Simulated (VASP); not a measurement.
# Geometry relaxation, with input and output: Ga₃Sb (part 3 of 5)

The same run, continued: Ga₃Sb (8 atoms in the cell); Kohn-Sham DFT of a periodic cell, PBE, VASP PAW PBE potentials, recommended, no spin polarisation (VASP 6.6.1); cutoff 520 eV, 4×4×4 k-mesh, Gaussian smearing of 0.15 eV. The structure was built on a prototype by a generator; it need not be a known phase.

Geometry of the input (Å; fractional positions):
```
6.2253  -0.1125  0.0043
-3.2101  5.4610  0.0134
0.0036  0.0152  5.2699
Ga 0.1649  0.3498  0.7679
Ga 0.6421  0.8379  0.7965
Ga 0.1756  0.8777  0.7684
Ga 0.8382  0.6719  0.2497
Ga 0.3088  0.1509  0.2624
Ga 0.8449  0.1582  0.2433
Sb 0.6805  0.3675  0.7537
Sb 0.3056  0.6783  0.2871
```

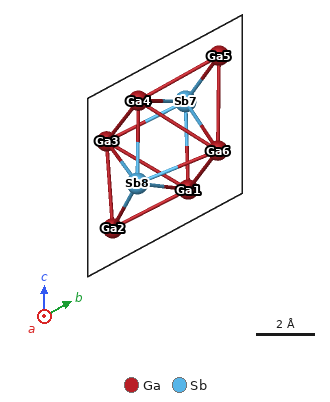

*The structure as given in the input (ball-and-stick view of the cell of the calculation, set on other vectors, along the a axis; atoms are numbered from 1 in the order of the input).*

Parts of OUTCAR, continued
```
  FORCE on cell =-STRESS in cart. coord.  units (eV):
  Direction    XX          YY          ZZ          XY          YZ          ZX
  --------------------------------------------------------------------------------------
  -------------------------------------------------------------------------------------
  Total        0.9474949      0.5750203     -1.9659786      1.3363896     -0.2294567      0.0160213
  in kB        8.5643657      5.1975839    -17.7703955     12.0795681     -2.0740493      0.1448156
  external PRESSURE =      -1.3361486 kB  Pullay stress =       0.0000000 kB

 VOLUME and BASIS-vectors are now :
 -----------------------------------------------------------------------------
  energy-cutoff  :      520.00
  volume of cell :      177.25
      direct lattice vectors                 reciprocal lattice vectors
     6.225323520 -0.112534410  0.004265740     0.162359738  0.095439618 -0.000387300
    -3.210119920  5.461038460  0.013422360     0.003346101  0.185083589 -0.000537248
     0.003617370  0.015231580  5.269852600    -0.000139946 -0.000548664  0.189760310

 POSITION                                       TOTAL-FORCE (eV/Angst)
 -----------------------------------------------------------------------------------
     -0.09342      1.90336      4.05230        -0.040177     -0.053592     -0.012927
      1.30996      4.51595      4.21139         0.008992      0.031723     -0.196865
     -1.72156      4.78487      4.06190        -0.014734     -0.079545      0.007782
      3.06176      3.57884      1.32872        -0.370951     -0.240019      0.113386
      1.43909      0.79341      1.38600         0.137442      0.355147      0.020580
      4.75282      0.77282      1.28813        -0.165655     -0.017896      0.196426
      3.05929      1.94170      3.97987        -0.063791     -0.009723     -0.037298
     -0.27431      3.67445      1.52354         0.508874      0.013906     -0.091084
 -----------------------------------------------------------------------------------
    total drift:                               -0.018827     -0.007937     -0.053163

  FREE ENERGIE OF THE ION-ELECTRON SYSTEM (eV)
  ---------------------------------------------------
  free  energy   TOTEN  =       -25.2477659574 eV

  energy  without entropy=      -25.2173528498  energy(sigma->0) =      -25.23255940

--------------------------------------- Ionic step        2  -------------------------------------------

 number of electron      87.9999975 magnetization

------------------------ aborting loop because EDIFF is reached ----------------------------------------

  FORCE on cell =-STRESS in cart. coord.  units (eV):
  Direction    XX          YY          ZZ          XY          YZ          ZX
  --------------------------------------------------------------------------------------
  -------------------------------------------------------------------------------------
  Total        0.1133738     -0.0090169     -0.8817102      0.8889209     -0.2411837     -0.0187635
  in kB        1.0276888     -0.0817350     -7.9923560      8.0577174     -2.1862353     -0.1700839
  external PRESSURE =      -2.3488007 kB  Pullay stress =       0.0000000 kB

 VOLUME and BASIS-vectors are now :
 -----------------------------------------------------------------------------
  energy-cutoff  :      520.00
  volume of cell :      176.75
      direct lattice vectors                 reciprocal lattice vectors
     6.259986718 -0.062761442  0.004972332     0.160685579  0.093818968 -0.000276282
    -3.184450499  5.454086436  0.005396654     0.001849275  0.184428772 -0.000285619
     0.004269930  0.008021653  5.207355119    -0.000155350 -0.000280718  0.192036627

 POSITION                                       TOTAL-FORCE (eV/Angst)
 -----------------------------------------------------------------------------------
     -0.08020      1.90099      4.00100        -0.044992     -0.059512     -0.010342
      1.35469      4.53790      4.14595        -0.000532      0.033876     -0.217401
     -1.69319      4.77811      4.00733        -0.028719     -0.064649      0.002681
      3.09013      3.60231      1.31373        -0.211890     -0.169232      0.106052
      1.46064      0.82308      1.36957         0.086038      0.284946      0.029545
      4.77829      0.81108      1.28162        -0.131102     -0.000235      0.199554
      3.08970      1.96709      3.92852        -0.024862     -0.025603     -0.023238
     -0.22142      3.68375      1.49602         0.356060      0.000409     -0.086850
 -----------------------------------------------------------------------------------
    total drift:                                0.019463     -0.042430     -0.012889

  FREE ENERGIE OF THE ION-ELECTRON SYSTEM (eV)
  ---------------------------------------------------
  free  energy   TOTEN  =       -25.3189251240 eV

  energy  without entropy=      -25.2909448338  energy(sigma->0) =      -25.30493498

--------------------------------------- Ionic step        3  -------------------------------------------

 number of electron      88.0000046 magnetization

------------------------ aborting loop because EDIFF is reached ----------------------------------------

  FORCE on cell =-STRESS in cart. coord.  units (eV):
  Direction    XX          YY          ZZ          XY          YZ          ZX
  --------------------------------------------------------------------------------------
  -------------------------------------------------------------------------------------
  Total       -0.6955688     -0.5362840      0.7778724      0.1931401     -0.1623489     -0.0691213
  in kB       -6.3305274     -4.8808404      7.0795910      1.7578113     -1.4775734     -0.6290886
  external PRESSURE =      -1.3772590 kB  Pullay stress =       0.0000000 kB

 VOLUME and BASIS-vectors are now :
 -----------------------------------------------------------------------------
  energy-cutoff  :      520.00
  volume of cell :      176.04
      direct lattice vectors                 reciprocal lattice vectors
     6.303740698  0.000065002  0.005864235     0.158635148  0.091826728 -0.000138235
    -3.152049006  5.445311172 -0.004733876    -0.000001930  0.183643151  0.000038645
     0.005093631 -0.001079152  5.128467025    -0.000181396  0.000064513  0.194990236

 POSITION                                       TOTAL-FORCE (eV/Angst)
 -----------------------------------------------------------------------------------
     -0.06355      1.89796      3.93626        -0.019494     -0.060787     -0.020925
      1.41118      4.56563      4.06353        -0.015609      0.017488     -0.232424
     -1.65744      4.76955      3.93845        -0.045144     -0.042185     -0.002896
      3.12564      3.63164      1.29473        -0.107611     -0.070062      0.120372
      1.48813      0.86072      1.34877         0.045366      0.208513      0.026616
      4.81035      0.85924      1.27321        -0.093921      0.015157      0.192833
      3.12806      1.99909      3.86374         0.009281     -0.057636      0.007580
     -0.15444      3.69581      1.46138         0.227133     -0.010487     -0.091156
 -----------------------------------------------------------------------------------
    total drift:                                0.014951     -0.008486      0.034512

  FREE ENERGIE OF THE ION-ELECTRON SYSTEM (eV)
  ---------------------------------------------------
  free  energy   TOTEN  =       -25.3570141692 eV

  energy  without entropy=      -25.3290349475  energy(sigma->0) =      -25.34302456

[... ionic steps 4 to 35 ...]

--------------------------------------- Ionic step       36  -------------------------------------------

 number of electron      87.9999989 magnetization

------------------------ aborting loop because EDIFF is reached ----------------------------------------

  FORCE on cell =-STRESS in cart. coord.  units (eV):
  Direction    XX          YY          ZZ          XY          YZ          ZX
  --------------------------------------------------------------------------------------
  -------------------------------------------------------------------------------------
  Total        0.1331049      0.1939407      0.2056960      0.1831220      0.0099528      0.0149956
  in kB        1.2214629      1.7797346      1.8876094      1.6804549      0.0913337      0.1376101
  external PRESSURE =       1.6296023 kB  Pullay stress =       0.0000000 kB

 VOLUME and BASIS-vectors are now :
 -----------------------------------------------------------------------------
  energy-cutoff  :      520.00
  volume of cell :      174.59
      direct lattice vectors                 reciprocal lattice vectors
     6.256791072  0.020485081 -0.011169596     0.159526373  0.091837140  0.000401055
    -3.110938519  5.403891034 -0.002891488    -0.000604289  0.184704096  0.000247826
    -0.008959521 -0.006944781  5.154072078     0.000345377  0.000302645  0.194022354

 POSITION                                       TOTAL-FORCE (eV/Angst)
 -----------------------------------------------------------------------------------
     -0.06433      1.84967      3.94519         0.002825     -0.004426      0.004308
      1.41149      4.54001      3.96019         0.011029      0.000793     -0.005987
     -1.69392      4.69611      3.94415        -0.026091     -0.018998     -0.001734
      3.06810      3.61293      1.35077        -0.001026      0.010430      0.001932
      1.50932      0.97063      1.35338         0.007938      0.014046      0.006194
      4.74433      0.86963      1.36475         0.013906      0.009015      0.003318
      3.12784      1.93654      3.91924         0.012079     -0.021148      0.011276
     -0.09063      3.69127      1.38821        -0.020659      0.010289     -0.019307
 -----------------------------------------------------------------------------------
    total drift:                               -0.022335      0.012964     -0.014793

  FREE ENERGIE OF THE ION-ELECTRON SYSTEM (eV)
  ---------------------------------------------------
  free  energy   TOTEN  =       -25.4293155334 eV

  energy  without entropy=      -25.4049066012  energy(sigma->0) =      -25.41711107

--------------------------------------- Ionic step       37  -------------------------------------------

 number of electron      87.9999989 magnetization

------------------------ aborting loop because EDIFF is reached ----------------------------------------

  FORCE on cell =-STRESS in cart. coord.  units (eV):
  Direction    XX          YY          ZZ          XY          YZ          ZX
  --------------------------------------------------------------------------------------
  -------------------------------------------------------------------------------------
  Total       -0.0354641      0.0216719      0.0245205      0.1607432      0.0095319      0.0136603
  in kB       -0.3255104      0.1989172      0.2250634      1.4753963      0.0874897      0.1253823
  external PRESSURE =       0.0328234 kB  Pullay stress =       0.0000000 kB

 VOLUME and BASIS-vectors are now :
 -----------------------------------------------------------------------------
  energy-cutoff  :      520.00
  volume of cell :      174.56
      direct lattice vectors                 reciprocal lattice vectors
     6.255690284  0.022820350 -0.011023580     0.159520347  0.091780950  0.000395389
    -3.108369798  5.402530239 -0.002849133    -0.000673384  0.184711149  0.000243916
    -0.008840534 -0.006838374  5.154110613     0.000340809  0.000298407  0.194020875

 POSITION                                       TOTAL-FORCE (eV/Angst)
 -----------------------------------------------------------------------------------
     -0.06356      1.84949      3.94531         0.007068     -0.004262      0.003634
      1.41331      4.54052      3.96024         0.007452      0.001218     -0.006331
     -1.69229      4.69502      3.94417        -0.023819     -0.015623     -0.000989
      3.06900      3.61415      1.35098         0.000011      0.010036      0.002519
      1.50957      0.97147      1.35354         0.007164      0.013919      0.006148
      4.74408      0.87157      1.36495         0.010994      0.006852      0.003319
      3.12829      1.93740      3.91955         0.011095     -0.022205      0.012727
     -0.08955      3.69128      1.38804        -0.019963      0.010066     -0.021025
 -----------------------------------------------------------------------------------
    total drift:                               -0.017852      0.007914     -0.020132

  FREE ENERGIE OF THE ION-ELECTRON SYSTEM (eV)
  ---------------------------------------------------
  free  energy   TOTEN  =       -25.4295336822 eV

  energy  without entropy=      -25.4051793398  energy(sigma->0) =      -25.41735651

--------------------------------------- Ionic step       38  -------------------------------------------

 number of electron      87.9999990 magnetization

 Free energy of the ion-electron system (eV)
  ---------------------------------------------------
  ext. energy  EPLUGINS =         0.00000000
  ---------------------------------------------------
  free energy    TOTEN  =       -25.42988164 eV

  energy without entropy =      -25.40563077  energy(sigma->0) =      -25.41775620

 E-fermi :   6.1303     XC(G=0): -10.5478

 val. band max:        6.1156103168   @ k =   0.0000   0.5000   0.0000
 cond. band min:       6.1587644033   @ k =   0.5000   0.5000   0.0000
 fundamental gap:      0.0431540865
 Fermi energy:         6.1303307977

 k-point     1 :       0.0000    0.0000    0.0000
  band No.  band energies     occupation
      1      -8.8713      2.00000
      2      -8.8559      2.00000
      3      -8.8522      2.00000
      4      -8.8486      2.00000
      5      -8.8482      2.00000
      6      -8.8174      2.00000
      7      -8.8100      2.00000
      8      -8.7993      2.00000
      9      -8.7959      2.00000
     10      -8.7929      2.00000
     11      -8.7912      2.00000
     12      -8.7690      2.00000
     13      -8.7554      2.00000
     14      -8.7550      2.00000
     15      -8.7360      2.00000
     16      -8.7294      2.00000
     17      -8.7272      2.00000
     18      -8.7192      2.00000
     19      -8.7181      2.00000
     20      -8.7031      2.00000
     21      -8.6993      2.00000
     22      -8.6904      2.00000
     23      -8.6840      2.00000
     24      -8.6804      2.00000
     25      -8.6691      2.00000
     26      -8.6485      2.00000
     27      -8.6410      2.00000
     28      -8.6377      2.00000
     29      -8.6342      2.00000
     30      -8.6274      2.00000
     31      -5.5311      2.00000
     32      -2.7517      2.00000
     33       0.0034      2.00000
     34       0.2459      2.00000
     35       0.3557      2.00000
     36       0.6584      2.00000
     37       0.7809      2.00000
     38       0.8086      2.00000
     39       1.6067      2.00000
     40       4.5299      2.00000
     41       4.9656      2.00000
     42       5.1211      2.00000
     43       5.1298      2.00000
     44       5.2003      2.00000
     45       5.2230      2.00000
     46       5.9848      1.82984
     47       6.6616      0.00000
     48       6.7961      0.00000
     49       7.8364      0.00000
     50       8.3768      0.00000
     51       8.5946      0.00000
     52       9.4639      0.00000
```

(Continued in part 4 of 5.)

The PBE cell relaxation behind this (8 atoms in its input) took 11 min on 4 MPI ranks of Intel Xeon Platinum 8488C (Sapphire Rapids). The command was `mpirun -np 4 vasp_std > vasp.out`. The host was shared with other jobs, which can slow a run.

A second look at the settings:

The output of the VASP run above holds a warning:

```
You have a (more or less) 'small supercell' and for smaller cells
it is recommended to use the reciprocal-space projection scheme!
The real-space optimization is not efficient for small cells and it
is also less accurate ...
Therefore, set LREAL=.FALSE. in the INCAR file.
```

LREAL = Auto evaluates the projectors on a real-space grid. That approximation is meant to save time in large cells, and LREAL = .FALSE. avoids its error.

So the calculation was run again with this line in the INCAR, and nothing else changed:

```
LREAL = .FALSE.
```

The warning no longer appears.

|  | first run | second run |
| --- | --- | --- |
| energy per atom, σ → 0 (eV) | -3.1772 | -3.1772 |

Here the values hardly move, which could only be known by checking.

Both runs used VASP 6.6.1, the later one in a build with local bug fixes. The second took 57 min on one core of an Intel Xeon Platinum 8259CL, on a shared host.
